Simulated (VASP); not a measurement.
**CoSi$_{8}$H: geometry relaxation (part 3 of 4)**

Continued. System: CoSi$_{8}$H (interface cell, 10 atoms in the cell). Method: Kohn-Sham DFT of a periodic cell, PBE, VASP PAW PBE potentials, recommended, no spin polarisation (VASP 6.6.1); cutoff 240 eV, 10×10×1 k-mesh, methfessel-paxton of 0.1 eV. 

Geometry of the input (Å; fractional positions):
```
3.8669  0.0000  0.0000
-1.9334  3.3488  0.0000
0.0000  0.0000  24.3102
Si 0.0000  0.0000  0.3085
Si 0.6667  0.3333  0.3410
Si 0.6667  0.3333  0.4384
Si 0.3333  0.6667  0.4709
Si 0.3333  0.6667  0.5683
Si 0.0000  0.0000  0.6007
Si 0.0000  0.0000  0.6912
Si 0.3333  0.6667  0.7532
Co 0.6667  0.3333  0.7222
H  0.0000  0.0000  0.2468
```

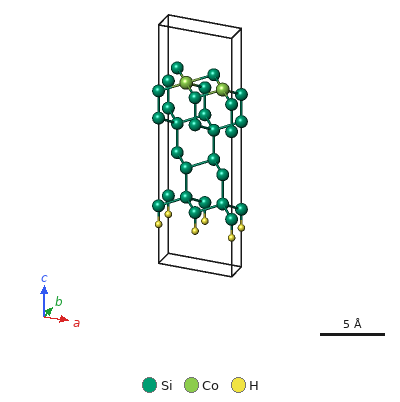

*The structure as given in the input (ball-and-stick view of the 2 × 1 repeat of the cell, with the vacuum cut short, seen slightly off an axis). An atom can appear more than once, as a periodic image.*

Parts of OUTCAR, continued:
```
 -----------------------------------------------------------------------------------
      1.93345      3.34883      7.51830         0.000000      0.000000     -0.216195
      1.93345      1.11628      8.28151         0.000000     -0.000000      0.041570
      1.93345      1.11628     10.65486        -0.000000      0.000000     -0.064502
     -0.00000      2.23256     11.44624        -0.000000      0.000000     -0.089809
     -0.00000      2.23256     13.81210         0.000000     -0.000000     -0.297165
      1.93345      3.34883     14.51925        -0.000000      0.000000      0.433029
     -1.93345      3.34883     16.91749         0.000000      0.000000      0.321010
     -0.00000      2.23256     18.25588         0.000000      0.000000     -0.826946
      1.93345      1.11628     17.58626        -0.000000      0.000000      0.469322
      1.93345      3.34883      5.99125         0.000000      0.000000      0.229686
 -----------------------------------------------------------------------------------
    total drift:                               -0.000169      0.000095      0.001987

  FREE ENERGIE OF THE ION-ELECTRON SYSTEM (eV)
  ---------------------------------------------------
  free  energy   TOTEN  =       -52.8638597540 eV

  energy  without entropy=      -52.8608176205  energy(sigma->0) =      -52.86284571

--------------------------------------- Ionic step        3  -------------------------------------------

 number of electron      42.0000020 magnetization

------------------------ aborting loop because EDIFF is reached ----------------------------------------

 vacuum level on the upper side and lower side of the slab       (xc-potential included)        -0.049        -0.418

  FORCE on cell =-STRESS in cart. coord.  units (eV):
  Direction    XX          YY          ZZ          XY          YZ          ZX
  --------------------------------------------------------------------------------------
  -------------------------------------------------------------------------------------
  Total       -2.9809812     -2.9809813     -3.2840457     -0.0000000      0.0000000     -0.0000000
  in kB      -15.1714095    -15.1714098    -16.7138262     -0.0000002      0.0000000     -0.0000000
  external PRESSURE =     -15.6855485 kB  Pullay stress =       0.0000000 kB

 VOLUME and BASIS-vectors are now :
 -----------------------------------------------------------------------------
  energy-cutoff  :      240.00
  volume of cell :      314.81
      direct lattice vectors                 reciprocal lattice vectors
     3.866898300  0.000000000  0.000000000     0.258605198  0.149305775  0.000000000
    -1.933449100  3.348832200  0.000000000     0.000000000  0.298611558  0.000000000
     0.000000000  0.000000000 24.310156560     0.000000000  0.000000000  0.041135070

 POSITION                                       TOTAL-FORCE (eV/Angst)
 -----------------------------------------------------------------------------------
      0.00000      0.00000      7.52219        -0.000000      0.000000     -0.336501
      1.93345      1.11628      8.27985        -0.000000      0.000000      0.084411
      1.93345      1.11628     10.65433        -0.000000     -0.000000     -0.068524
     -0.00000      2.23256     11.44615         0.000000     -0.000000     -0.106740
     -0.00000      2.23256     13.81156        -0.000000     -0.000000     -0.347675
      0.00000      0.00000     14.50125         0.000000      0.000000      0.727881
      0.00000      0.00000     16.94161         0.000000     -0.000000      0.087931
     -0.00000      2.23256     18.24434        -0.000000      0.000000     -0.777277
      1.93345      1.11628     17.59247         0.000000     -0.000000      0.425011
      0.00000      0.00000      5.98939        -0.000000     -0.000000      0.311484
 -----------------------------------------------------------------------------------
    total drift:                               -0.000173      0.000098      0.001400

  FREE ENERGIE OF THE ION-ELECTRON SYSTEM (eV)
  ---------------------------------------------------
  free  energy   TOTEN  =       -52.8687651363 eV

  energy  without entropy=      -52.8661559143  energy(sigma->0) =      -52.86789540

[... ionic steps 4 to 13 ...]

--------------------------------------- Ionic step       14  -------------------------------------------

 number of electron      41.9999998 magnetization

------------------------ aborting loop because EDIFF is reached ----------------------------------------

  FORCE on cell =-STRESS in cart. coord.  units (eV):
  Direction    XX          YY          ZZ          XY          YZ          ZX
  --------------------------------------------------------------------------------------
  -------------------------------------------------------------------------------------
  Total       -2.1495493     -2.1495494     -2.2330448     -0.0000000      0.0000000     -0.0000000
  in kB      -10.9399189    -10.9399192    -11.3648608     -0.0000002      0.0000000     -0.0000000
  external PRESSURE =     -11.0815663 kB  Pullay stress =       0.0000000 kB

 VOLUME and BASIS-vectors are now :
 -----------------------------------------------------------------------------
  energy-cutoff  :      240.00
  volume of cell :      314.81
      direct lattice vectors                 reciprocal lattice vectors
     3.866898300  0.000000000  0.000000000     0.258605198  0.149305775  0.000000000
    -1.933449100  3.348832200  0.000000000     0.000000000  0.298611558  0.000000000
     0.000000000  0.000000000 24.310156560     0.000000000  0.000000000  0.041135070

 POSITION                                       TOTAL-FORCE (eV/Angst)
 -----------------------------------------------------------------------------------
      0.00000      0.00000      7.51179        -0.000000     -0.000000     -0.005309
      1.93345      1.11628      8.27416        -0.000000     -0.000000      0.039811
      1.93345      1.11628     10.64527        -0.000000     -0.000000     -0.006662
     -0.00000      2.23256     11.43894         0.000000      0.000000      0.000575
     -0.00000      2.23256     13.81346        -0.000000      0.000000     -0.018880
      0.00000      0.00000     14.58427         0.000000      0.000000      0.022253
      0.00000      0.00000     16.97881         0.000000      0.000000     -0.017738
     -0.00000      2.23256     18.10207         0.000000      0.000000      0.003698
      1.93345      1.11628     17.63502        -0.000000      0.000000     -0.022414
      0.00000      0.00000      5.99935         0.000000      0.000000      0.004666
 -----------------------------------------------------------------------------------
    total drift:                               -0.000205      0.000120     -0.002457

  FREE ENERGIE OF THE ION-ELECTRON SYSTEM (eV)
  ---------------------------------------------------
  free  energy   TOTEN  =       -52.9756514954 eV

  energy  without entropy=      -52.9686173175  energy(sigma->0) =      -52.97330677

--------------------------------------- Ionic step       15  -------------------------------------------

 number of electron      42.0000000 magnetization

------------------------ aborting loop because EDIFF is reached ----------------------------------------

  FORCE on cell =-STRESS in cart. coord.  units (eV):
  Direction    XX          YY          ZZ          XY          YZ          ZX
  --------------------------------------------------------------------------------------
  -------------------------------------------------------------------------------------
  Total       -2.1470236     -2.1470237     -2.2489828     -0.0000000      0.0000000     -0.0000000
  in kB      -10.9270646    -10.9270649    -11.4459759     -0.0000002      0.0000000     -0.0000000
  external PRESSURE =     -11.1000351 kB  Pullay stress =       0.0000000 kB

 VOLUME and BASIS-vectors are now :
 -----------------------------------------------------------------------------
  energy-cutoff  :      240.00
  volume of cell :      314.81
      direct lattice vectors                 reciprocal lattice vectors
     3.866898300  0.000000000  0.000000000     0.258605198  0.149305775  0.000000000
    -1.933449100  3.348832200  0.000000000     0.000000000  0.298611558  0.000000000
     0.000000000  0.000000000 24.310156560     0.000000000  0.000000000  0.041135070

 POSITION                                       TOTAL-FORCE (eV/Angst)
 -----------------------------------------------------------------------------------
     -1.93345      3.34883      7.51184         0.000000     -0.000000     -0.012491
      1.93345      1.11628      8.27437        -0.000000      0.000000      0.041365
      1.93345      1.11628     10.64589        -0.000000      0.000000     -0.012200
     -0.00000      2.23256     11.43919         0.000000      0.000000      0.003453
     -0.00000      2.23256     13.81383        -0.000000      0.000000     -0.021699
      0.00000      0.00000     14.58434         0.000000     -0.000000      0.024074
      0.00000      0.00000     16.97897        -0.000000     -0.000000     -0.021135
     -0.00000      2.23256     18.10168         0.000000     -0.000000      0.006005
      1.93345      1.11628     17.63417        -0.000000      0.000000     -0.021399
      0.00000      0.00000      5.99886        -0.000000     -0.000000      0.014029
 -----------------------------------------------------------------------------------
    total drift:                               -0.000205      0.000120     -0.003532

  FREE ENERGIE OF THE ION-ELECTRON SYSTEM (eV)
  ---------------------------------------------------
  free  energy   TOTEN  =       -52.9756568786 eV

  energy  without entropy=      -52.9686428351  energy(sigma->0) =      -52.97331886

--------------------------------------- Ionic step       16  -------------------------------------------

 number of electron      42.0000006 magnetization

 dipolmoment           0.000000      0.000000      0.039606 electrons x Angstroem

 Free energy of the ion-electron system (eV)
  ---------------------------------------------------
  ext. energy  EPLUGINS =         0.00000000
  ---------------------------------------------------
  free energy    TOTEN  =       -52.97580165 eV

  energy without entropy =      -52.96891100  energy(sigma->0) =      -52.97350477

 E-fermi :   1.3072     XC(G=0):  -5.9076

 val. band max:        1.2962270495   @ k =   0.3000   0.1000   0.0000
 cond. band min:       1.3152301556   @ k =   0.2000   0.1000   0.0000
 fundamental gap:      0.0190031062
 Fermi energy:         1.3071717955

 k-point     1 :       0.0000    0.0000    0.0000
  band No.  band energies     occupation
      1     -10.6410      2.00000
      2     -10.3413      2.00000
      3      -9.7260      2.00000
      4      -8.9281      2.00000
      5      -5.5404      2.00000
      6      -4.5082      2.00000
      7      -2.8495      2.00000
      8      -2.5650      2.00000
      9      -2.5650      2.00000
     10      -1.0694      2.00000
     11      -0.0855      2.00000
     12       0.0250      2.00000
     13       0.0250      2.00000
     14       0.1348      2.00000
     15       0.1348      2.00000
     16       0.4093      2.00000
     17       0.4093      2.00000
     18       0.8581      2.00000
     19       0.8581      2.00000
     20       1.6368     -0.00003
     21       2.6292     -0.00000
     22       2.9104     -0.00000
     23       2.9709     -0.00000
     24       2.9709     -0.00000
     25       3.3166      0.00000
     26       3.8624      0.00000
     27       3.9951      0.00000

 k-point     2 :       0.1000   -0.0000    0.0000
  band No.  band energies     occupation
      1     -10.5240      2.00000
      2     -10.2225      2.00000
      3      -9.6103      2.00000
      4      -8.8143      2.00000
      5      -5.4950      2.00000
      6      -4.4904      2.00000
      7      -3.0286      2.00000
      8      -2.5785      2.00000
      9      -2.5038      2.00000
     10      -1.1292      2.00000
     11      -0.8283      2.00000
     12      -0.4136      2.00000
     13      -0.2360      2.00000
     14      -0.0585      2.00000
     15       0.0456      2.00000
     16       0.0711      2.00000
     17       0.1807      2.00000
     18       0.2419      2.00000
     19       0.7107      2.00000
     20       1.5614     -0.00191
     21       2.0846     -0.00000
     22       2.4312     -0.00000
     23       3.1265     -0.00000
     24       3.3089      0.00000
     25       3.5783      0.00000
     26       3.9487      0.00000
     27       4.2124      0.00000

 k-point     3 :       0.2000   -0.0000    0.0000
  band No.  band energies     occupation
      1     -10.1787      2.00000
      2      -9.8714      2.00000
      3      -9.2684      2.00000
      4      -8.4786      2.00000
      5      -5.4278      2.00000
      6      -4.5575      2.00000
      7      -3.5164      2.00000
      8      -2.7439      2.00000
      9      -2.3266      2.00000
     10      -2.0974      2.00000
     11      -1.9392      2.00000
     12      -1.3227      2.00000
     13      -0.7236      2.00000
     14      -0.7138      2.00000
     15      -0.2787      2.00000
     16      -0.1997      2.00000
     17       0.0553      2.00000
     18       0.1929      2.00000
     19       0.3640      2.00000
     20       0.8367      2.00000
     21       1.3704      0.13211
     22       1.5511     -0.00302
     23       2.8222     -0.00000
     24       3.1717     -0.00000
     25       3.5725      0.00000
     26       3.9427      0.00000
     27       4.4192      0.00000

 k-point     4 :       0.3000    0.0000    0.0000
  band No.  band energies     occupation
      1      -9.6241      2.00000
      2      -9.3084      2.00000
      3      -8.7219      2.00000
      4      -7.9478      2.00000
      5      -5.6308      2.00000
      6      -5.0587      2.00000
      7      -4.2446      2.00000
      8      -3.5031      2.00000
      9      -3.0426      2.00000
     10      -2.6228      2.00000
     11      -2.0461      2.00000
     12      -1.8787      2.00000
     13      -1.1549      2.00000
     14      -0.8213      2.00000
     15      -0.6761      2.00000
     16      -0.6325      2.00000
     17      -0.1800      2.00000
     18      -0.0511      2.00000
     19       0.0845      2.00000
     20       0.4706      2.00000
     21       0.7504      2.00000
     22       1.1685      2.06449
     23       2.3457     -0.00000
     24       2.8935     -0.00000
     25       3.3221      0.00000
     26       3.7821      0.00000
     27       3.9817      0.00000

 k-point     5 :       0.4000   -0.0000    0.0000
  band No.  band energies     occupation
      1      -8.9187      2.00000
      2      -8.6049      2.00000
      3      -8.0569      2.00000
      4      -7.3488      2.00000
      5      -6.3196      2.00000
      6      -5.8409      2.00000
      7      -5.2408      2.00000
      8      -4.5850      2.00000
      9      -3.1761      2.00000
     10      -2.7373      2.00000
     11      -1.9835      2.00000
     12      -1.7327      2.00000
     13      -1.4037      2.00000
     14      -1.0917      2.00000
     15      -0.9163      2.00000
     16      -0.9112      2.00000
     17      -0.4655      2.00000
     18      -0.4304      2.00000
     19      -0.1642      2.00000
     20       0.2420      2.00000
     21       0.4764      2.00000
     22       1.2684      1.60435
     23       2.1062     -0.00000
     24       2.6945     -0.00000
     25       3.0097     -0.00000
     26       3.1606     -0.00000
     27       3.7670      0.00000

 [... the levels of 8 k-points are left out ...]

 k-point    14 :       0.3000    0.3000    0.0000
  band No.  band energies     occupation
      1      -7.9317      2.00000
      2      -7.7223      2.00000
      3      -7.3824      2.00000
      4      -6.9086      2.00000
      5      -6.7254      2.00000
      6      -5.9890      2.00000
      7      -5.6551      2.00000
      8      -5.3410      2.00000
      9      -3.9691      2.00000
     10      -3.2101      2.00000
     11      -2.9271      2.00000
     12      -2.7749      2.00000
     13      -2.3931      2.00000
     14      -1.9997      2.00000
     15      -1.6092      2.00000
     16      -1.3399      2.00000
     17      -0.9340      2.00000
     18      -0.5162      2.00000
     19      -0.1090      2.00000
     20       0.3185      2.00000
     21       0.4975      2.00000
     22       2.0262     -0.00000
     23       2.7486     -0.00000
     24       3.3891      0.00000
     25       3.5299      0.00000
     26       4.1420      0.00000
     27       4.9865      0.00000

------------------------ aborting loop because EDIFF is reached ----------------------------------------

 vacuum level on the upper side and lower side of the slab       (xc-potential included)         0.116        -0.417

  FORCE on cell =-STRESS in cart. coord.  units (eV):
  Direction    XX          YY          ZZ          XY          YZ          ZX
  --------------------------------------------------------------------------------------
  -------------------------------------------------------------------------------------
  Total       -2.1931759     -2.1931760     -2.1766193     -0.0000000      0.0000000      0.0000000
  in kB      -11.1619521    -11.1619524    -11.0776888     -0.0000002      0.0000000      0.0000000
  external PRESSURE =     -11.1338644 kB  Pullay stress =       0.0000000 kB

 VOLUME and BASIS-vectors are now :
 -----------------------------------------------------------------------------
  energy-cutoff  :      240.00
  volume of cell :      314.81
      direct lattice vectors                 reciprocal lattice vectors
     3.866898300  0.000000000  0.000000000     0.258605198  0.149305775  0.000000000
    -1.933449100  3.348832200  0.000000000     0.000000000  0.298611558  0.000000000
     0.000000000  0.000000000 24.310156560     0.000000000  0.000000000  0.041135070

 POSITION                                       TOTAL-FORCE (eV/Angst)
 -----------------------------------------------------------------------------------
      0.00000      0.00000      7.51114         0.000000     -0.000000      0.017844
      1.93345      1.11628      8.27794        -0.000000     -0.000000     -0.006565
      1.93345      1.11628     10.64697         0.000000      0.000000      0.001921
     -0.00000      2.23256     11.44023         0.000000     -0.000000     -0.003276
     -0.00000      2.23256     13.81346        -0.000000     -0.000000     -0.001775
      0.00000      0.00000     14.58622         0.000000      0.000000     -0.005426
     -1.93345      3.34883     16.97799         0.000000      0.000000     -0.007549
     -0.00000      2.23256     18.10087        -0.000000      0.000000      0.000582
      1.93345      1.11628     17.63001         0.000000      0.000000     -0.009950
     -1.93345      3.34883      5.99829         0.000000      0.000000      0.014194
 -----------------------------------------------------------------------------------
    total drift:                               -0.000206      0.000120     -0.002297

  FREE ENERGIE OF THE ION-ELECTRON SYSTEM (eV)
  ---------------------------------------------------
  free  energy   TOTEN  =       -52.9758016545 eV

  energy  without entropy=      -52.9689110028  energy(sigma->0) =      -52.97350477

 reached required accuracy - stopping structural energy minimisation

 vacuum level on the upper side and lower side of the slab         6.077         5.527
```

(Continued in part 4 of 4.)

The PBE relaxation behind this (10 atoms in its input) took 94 s on 4 MPI ranks of Intel Xeon 6975P-C (Granite Rapids). Launch command: `mpirun -np 4 vasp_std > vasp.out`. The host was shared with other jobs.

A second look at the settings:

There is a fault in the input of the VASP run above. ENCUT = 240 eV lies below the default cutoff (ENMAX) of the Co potential. An incomplete basis shows most in the stress, where it acts as a false pressure (Pulay stress), and so also in a relaxed cell. The usual choice for stresses is about 1.3 times the largest ENMAX.

The run was repeated with this line in the INCAR, and nothing else changed:

```
ENCUT = 360
```

|  | first run | second run |
| --- | --- | --- |
| pressure (GPa) | -1.11 | -0.23 |

With the change the pressure rises by 0.88 GPa. As far as this setting goes, the second run's values are the better ones. The other settings and the input cell are as before, and weren't tested.

Both runs used VASP 6.6.1, the later one in a build with local bug fixes that don't change this comparison. The second took 9.7 min on one core of an Intel Xeon 6975P-C, on a shared host.
